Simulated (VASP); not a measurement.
# GaN: geometry relaxation (part 2 of 2)

GaN (P6₃mc, 4 atoms in the cell); Kohn-Sham DFT of a periodic cell, LDA, VASP PAW LDA potentials, recommended, no spin polarisation (VASP 6.6.1); cutoff 350 eV, 6×6×4 k-mesh, Gaussian smearing of 0.02 eV. The structure derives from an entry of the Crystallography Open Database.

Geometry of the input (Å; fractional positions):
```
3.1210  -0.0000  0.0000
-1.5605  2.7029  -0.0000
-0.0000  -0.0000  5.0866
Ga 0.3333  0.6667  0.9993
Ga 0.6667  0.3333  0.4993
N  0.3333  0.6667  0.3757
N  0.6667  0.3333  0.8757
```

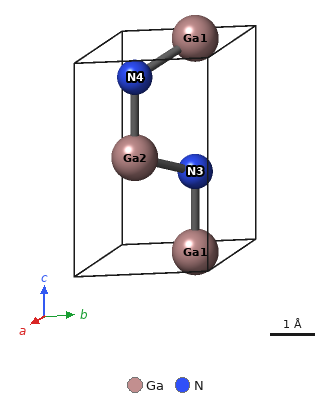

*The geometry at step 1, counting from 0 (ball-and-stick view of the cell of the calculation, seen slightly off an axis; atoms are numbered from 1 in the order of the input).*

## Parts of OUTCAR, continued
```
 Free energy of the ion-electron system (eV)
  ---------------------------------------------------
  ext. energy  EPLUGINS =         0.00000000
  ---------------------------------------------------
  free energy    TOTEN  =       -27.86349795 eV

  energy without entropy =      -27.86349795  energy(sigma->0) =      -27.86349795

------------------------ aborting loop because EDIFF is reached ----------------------------------------

  FORCE on cell =-STRESS in cart. coord.  units (eV):
  Direction    XX          YY          ZZ          XY          YZ          ZX
  --------------------------------------------------------------------------------------
  -------------------------------------------------------------------------------------
  Total       -0.4547975     -0.4547975     -0.4580314      0.0000000      0.0000000     -0.0000000
  in kB      -16.9815108    -16.9815108    -17.1022596      0.0000000      0.0000000     -0.0000000
  external PRESSURE =     -17.0217604 kB  Pullay stress =       0.0000000 kB

 VOLUME and BASIS-vectors are now :
 -----------------------------------------------------------------------------
  energy-cutoff  :      350.00
  volume of cell :       42.91
      direct lattice vectors                 reciprocal lattice vectors
     3.121024472  0.000000000  0.000000000     0.320407613  0.184987422  0.000000000
    -1.560512236  2.702886475  0.000000000     0.000000000  0.369974843  0.000000000
     0.000000000  0.000000000  5.086597521     0.000000000  0.000000000  0.196595071

 POSITION                                       TOTAL-FORCE (eV/Angst)
 -----------------------------------------------------------------------------------
     -0.00000      1.80192      5.08316         0.000000      0.000000      0.000133
      1.56051      0.90096      2.53986        -0.000000      0.000000      0.000133
     -0.00000      1.80192      1.91091         0.000000     -0.000000     -0.000133
      1.56051      0.90096      4.45421        -0.000000      0.000000     -0.000133
 -----------------------------------------------------------------------------------
    total drift:                               -0.000011      0.000005      0.000298

  FREE ENERGIE OF THE ION-ELECTRON SYSTEM (eV)
  ---------------------------------------------------
  free  energy   TOTEN  =       -27.8634979459 eV

  energy  without entropy=      -27.8634979459  energy(sigma->0) =      -27.86349795

--------------------------------------- Ionic step        2  -------------------------------------------

 number of electron      35.9999976 magnetization

------------------------ aborting loop because EDIFF is reached ----------------------------------------

  FORCE on cell =-STRESS in cart. coord.  units (eV):
  Direction    XX          YY          ZZ          XY          YZ          ZX
  --------------------------------------------------------------------------------------
  -------------------------------------------------------------------------------------
  Total        0.7221630      0.7221630      0.7267467      0.0000000      0.0000000      0.0000000
  in kB       27.4142717     27.4142716     27.5882738      0.0000000      0.0000000      0.0000000
  external PRESSURE =      27.4722724 kB  Pullay stress =       0.0000000 kB

 VOLUME and BASIS-vectors are now :
 -----------------------------------------------------------------------------
  energy-cutoff  :      350.00
  volume of cell :       42.21
      direct lattice vectors                 reciprocal lattice vectors
     3.103905154  0.000000000 -0.000000000     0.322174793  0.186007704 -0.000000000
    -1.551952577  2.688060710  0.000000000    -0.000000000  0.372015407 -0.000000000
     0.000000000  0.000000000  5.058498328     0.000000000 -0.000000000  0.197687127

 POSITION                                       TOTAL-FORCE (eV/Angst)
 -----------------------------------------------------------------------------------
     -0.00000      1.79204      5.05509         0.000000     -0.000000      0.003092
      1.55195      0.89602      2.52584        -0.000000      0.000000      0.003092
     -0.00000      1.79204      1.90035         0.000000      0.000000     -0.003092
      1.55195      0.89602      4.42960        -0.000000      0.000000     -0.003092
 -----------------------------------------------------------------------------------
    total drift:                               -0.000010      0.000005     -0.000214

  FREE ENERGIE OF THE ION-ELECTRON SYSTEM (eV)
  ---------------------------------------------------
  free  energy   TOTEN  =       -27.8613329741 eV

  energy  without entropy=      -27.8613329741  energy(sigma->0) =      -27.86133297

--------------------------------------- Ionic step        3  -------------------------------------------

 number of electron      35.9999970 magnetization

 Free energy of the ion-electron system (eV)
  ---------------------------------------------------
  ext. energy  EPLUGINS =         0.00000000
  ---------------------------------------------------
  free energy    TOTEN  =       -27.86497828 eV

  energy without entropy =      -27.86497828  energy(sigma->0) =      -27.86497828

 E-fermi :   6.0004     XC(G=0): -12.4964

 val. band max:        5.8666228875   @ k =   0.0000   0.0000   0.0000
 cond. band min:       8.2245801238   @ k =   0.0000   0.0000   0.0000
 fundamental gap:      2.3579572363
 Fermi energy:         6.0004103694

 k-point     1 :       0.0000    0.0000    0.0000
  band No.  band energies     occupation
      1     -10.6353      2.00000
      2      -9.5174      2.00000
      3      -7.7574      2.00000
      4      -7.7386      2.00000
      5      -7.7386      2.00000
      6      -7.6630      2.00000
      7      -7.6630      2.00000
      8      -7.4250      2.00000
      9      -7.4250      2.00000
     10      -7.3045      2.00000
     11      -7.3045      2.00000
     12      -5.9691      2.00000
     13      -1.7500      2.00000
     14       4.7470      2.00000
     15       4.7470      2.00000
     16       5.8189      2.00000
     17       5.8666      2.00000
     18       5.8666      2.00000
     19       8.2246      0.00000
     20      10.4739      0.00000
     21      15.3381      0.00000
     22      15.9765      0.00000

 k-point     2 :       0.1667    0.0000    0.0000
  band No.  band energies     occupation
      1     -10.3374      2.00000
      2      -9.4414      2.00000
      3      -7.7219      2.00000
      4      -7.6963      2.00000
      5      -7.6612      2.00000
      6      -7.6169      2.00000
      7      -7.6004      2.00000
      8      -7.4530      2.00000
      9      -7.4242      2.00000
     10      -7.3550      2.00000
     11      -7.2977      2.00000
     12      -5.7593      2.00000
     13      -1.3293      2.00000
     14       2.9501      2.00000
     15       4.1604      2.00000
     16       4.1697      2.00000
     17       5.5023      2.00000
     18       5.6009      2.00000
     19       9.6663      0.00000
     20      11.7628      0.00000
     21      14.1740      0.00000
     22      14.9865      0.00000

 k-point     3 :       0.3333    0.0000    0.0000
  band No.  band energies     occupation
      1      -9.7654      2.00000
      2      -9.3378      2.00000
      3      -7.6793      2.00000
      4      -7.6515      2.00000
      5      -7.5611      2.00000
      6      -7.4779      2.00000
      7      -7.4766      2.00000
      8      -7.4390      2.00000
      9      -7.3698      2.00000
     10      -7.2839      2.00000
     11      -7.0586      2.00000
     12      -5.3341      2.00000
     13      -0.4735      2.00000
     14       0.5483      2.00000
     15       1.8063      2.00000
     16       3.2455      2.00000
     17       4.4612      2.00000
     18       5.0481      2.00000
     19      10.9539      0.00000
     20      11.8797      0.00000
     21      12.6258      0.00000
     22      14.6442      0.00000

 k-point     4 :       0.5000   -0.0000    0.0000
  band No.  band energies     occupation
      1      -9.5319      2.00000
      2      -9.3100      2.00000
      3      -7.6875      2.00000
      4      -7.6490      2.00000
      5      -7.5332      2.00000
      6      -7.4860      2.00000
      7      -7.4210      2.00000
      8      -7.4090      2.00000
      9      -7.3153      2.00000
     10      -7.2724      2.00000
     11      -6.0902      2.00000
     12      -5.5285      2.00000
     13      -1.0052      2.00000
     14       0.2694      2.00000
     15       1.2856      2.00000
     16       2.8411      2.00000
     17       3.4051      2.00000
     18       4.7617      2.00000
     19      10.9624      0.00000
     20      11.6866      0.00000
     21      12.0121      0.00000
     22      14.9083      0.00000

 k-point     5 :       0.1667    0.1667    0.0000
  band No.  band energies     occupation
      1      -9.8988      2.00000
      2      -9.3578      2.00000
      3      -7.6832      2.00000
      4      -7.6518      2.00000
      5      -7.5727      2.00000
      6      -7.5501      2.00000
      7      -7.4781      2.00000
      8      -7.4062      2.00000
      9      -7.3891      2.00000
     10      -7.3613      2.00000
     11      -7.2138      2.00000
     12      -5.4164      2.00000
     13      -0.6095      2.00000
     14       1.4719      2.00000
     15       2.0383      2.00000
     16       3.2960      2.00000
     17       4.7447      2.00000
     18       4.8670      2.00000
     19      11.1671      0.00000
     20      12.9945      0.00000
     21      13.3165      0.00000
     22      13.6916      0.00000

 [... the levels of 15 k-points are left out ...]

 k-point    21 :       0.3333    0.3333    0.5000
  band No.  band energies     occupation
      1      -9.3060      2.00000
      2      -9.3060      2.00000
      3      -7.5985      2.00000
      4      -7.5985      2.00000
      5      -7.5762      2.00000
      6      -7.5762      2.00000
      7      -7.4037      2.00000
      8      -7.4037      2.00000
      9      -7.3733      2.00000
     10      -7.3733      2.00000
     11      -5.4524      2.00000
     12      -5.4524      2.00000
     13      -0.6962      2.00000
     14      -0.6962      2.00000
     15       1.2426      2.00000
     16       1.2426      2.00000
     17       4.2326      2.00000
     18       4.2326      2.00000
     19      12.5711      0.00000
     20      12.5711      0.00000
     21      13.2186      0.00000
     22      13.2186      0.00000

------------------------ aborting loop because EDIFF is reached ----------------------------------------

  FORCE on cell =-STRESS in cart. coord.  units (eV):
  Direction    XX          YY          ZZ          XY          YZ          ZX
  --------------------------------------------------------------------------------------
  -------------------------------------------------------------------------------------
  Total       -0.0003096     -0.0003096     -0.0004603      0.0000000      0.0000000      0.0000000
  in kB       -0.0116356     -0.0116356     -0.0172968      0.0000000      0.0000000      0.0000000
  external PRESSURE =      -0.0135227 kB  Pullay stress =       0.0000000 kB

 VOLUME and BASIS-vectors are now :
 -----------------------------------------------------------------------------
  energy-cutoff  :      350.00
  volume of cell :       42.63
      direct lattice vectors                 reciprocal lattice vectors
     3.114353290  0.000000000 -0.000000000     0.321093950  0.185383679 -0.000000000
    -1.557176645  2.697109062  0.000000000    -0.000000000  0.370767358 -0.000000000
     0.000000000  0.000000000  5.075647621     0.000000000 -0.000000000  0.197019193

 POSITION                                       TOTAL-FORCE (eV/Angst)
 -----------------------------------------------------------------------------------
     -0.00000      1.79807      5.07222        -0.000000     -0.000000      0.001334
      1.55718      0.89904      2.53440        -0.000000      0.000000      0.001334
     -0.00000      1.79807      1.90680        -0.000000     -0.000000     -0.001334
      1.55718      0.89904      4.44462         0.000000     -0.000000     -0.001334
 -----------------------------------------------------------------------------------
    total drift:                               -0.000011      0.000005      0.000220

  FREE ENERGIE OF THE ION-ELECTRON SYSTEM (eV)
  ---------------------------------------------------
  free  energy   TOTEN  =       -27.8649782826 eV

  energy  without entropy=      -27.8649782826  energy(sigma->0) =      -27.86497828

 reached required accuracy - stopping structural energy minimisation
```

## CONTCAR
```
GaN
   1.00000000000000
     3.1143532904010525    0.0000000000000000   -0.0000000000000000
    -1.5571766452005262    2.6971090620135874    0.0000000000000000
     0.0000000000000000    0.0000000000000000    5.0756476213586943
  Ga              N
     2     2
Direct
     0.3333333300000021    0.6666666699999979    0.9993244884693082
     0.6666666699999979    0.3333333300000021    0.4993244884693083
     0.3333333300000021    0.6666666699999979    0.3756755115306917
     0.6666666699999979    0.3333333300000021    0.8756755115306918

  0.00000000E+00  0.00000000E+00  0.00000000E+00
  0.00000000E+00  0.00000000E+00  0.00000000E+00
  0.00000000E+00  0.00000000E+00  0.00000000E+00
  0.00000000E+00  0.00000000E+00  0.00000000E+00
```

## Trajectory as extended XYZ (Å, eV, eV/Å), 3 frames, from step=0 to step=2
```
4
Lattice="3.1210 0.0000 0.0000 -1.5605 2.7029 0.0000 0.0000 0.0000 5.0866" Properties=species:S:1:pos:R:3:forces:R:3 step=0 energy=-27.86350
Ga    0.0000    1.8019    5.0832    0.0000   0.0000   0.0001
Ga    1.5605    0.9010    2.5399    0.0000   0.0000   0.0001
N     0.0000    1.8019    1.9109    0.0000   0.0000  -0.0001
N     1.5605    0.9010    4.4542    0.0000   0.0000  -0.0001
4
Lattice="3.1039 0.0000 -0.0000 -1.5520 2.6881 0.0000 0.0000 0.0000 5.0585" Properties=species:S:1:pos:R:3:forces:R:3 step=1 energy=-27.86133
Ga    0.0000    1.7920    5.0551    0.0000   0.0000   0.0031
Ga    1.5520    0.8960    2.5258    0.0000   0.0000   0.0031
N     0.0000    1.7920    1.9003    0.0000   0.0000  -0.0031
N     1.5520    0.8960    4.4296    0.0000   0.0000  -0.0031
4
Lattice="3.1144 0.0000 -0.0000 -1.5572 2.6971 0.0000 0.0000 0.0000 5.0756" Properties=species:S:1:pos:R:3:forces:R:3 step=2 energy=-27.86498
Ga    0.0000    1.7981    5.0722    0.0000   0.0000   0.0013
Ga    1.5572    0.8990    2.5344    0.0000   0.0000   0.0013
N     0.0000    1.7981    1.9068    0.0000   0.0000  -0.0013
N     1.5572    0.8990    4.4446    0.0000   0.0000  -0.0013
```

## Key numbers

| quantity | value |
| --- | --- |
| outcome | converged |
| space group (tolerance 0.01 Å) | P6₃mc (186) |
| electrons treated | 36 |
| free energy | −27.8650 eV |
| Fermi energy | 6.000 eV |
| gap on the k-point mesh | 2.36 eV |
| pressure | 0.00 GPa |
| final volume | 42.63 Å³ |
| largest force (length of the vector) at the end | 0.001 eV/Å |
| final cell | a = 3.114 Å, b = 3.114 Å, c = 5.076 Å, α = 90.00°, β = 90.00°, γ = 120.00° |
| hardware | 1 thread of AMD EPYC (Zen 3), 64 GiB of memory available, shared host |
| wall time | 28 s |
| peak memory | 0.08 GiB |

A closer look at the VASP input:

A setting needs another look in the VASP run above. ENCUT = 350 eV lies below the default cutoff (ENMAX) of the N potential. An incomplete basis shows most in the stress, where it acts as a false pressure (Pulay stress), and so also in a relaxed cell. The usual choice for stresses is about 1.3 times the largest ENMAX.

The run was repeated with this line in the INCAR, all else as before:

```
ENCUT = 520
```

|  | first run | second run |
| --- | --- | --- |
| relaxed volume per atom (Å³) | 10.66 | 11.11 |
| relaxed length of the first cell vector (Å) | 3.114 | 3.157 |
| relaxed length of the third cell vector (Å) | 5.076 | 5.146 |
| gap on the k mesh (eV) | 2.36 | 2.11 |

With the change the relaxed volume per atom grows by 0.45 Å³ (4.2 %) and the gap falls by 0.25 eV. As far as this setting goes, the second run's values are the better ones. The other settings and the input cell are as before, and weren't tested.

Both runs used VASP 6.6.1, the later one in a build with local bug fixes that don't change this comparison. The second took 71 s on one core of an Intel Xeon 6975P-C, on a shared host.

The run was launched with:

```sh
cat potpaw_LDA.64/Ga_d/POTCAR potpaw_LDA.64/N/POTCAR > POTCAR
mpirun -np 1 vasp_std > vasp.out
```
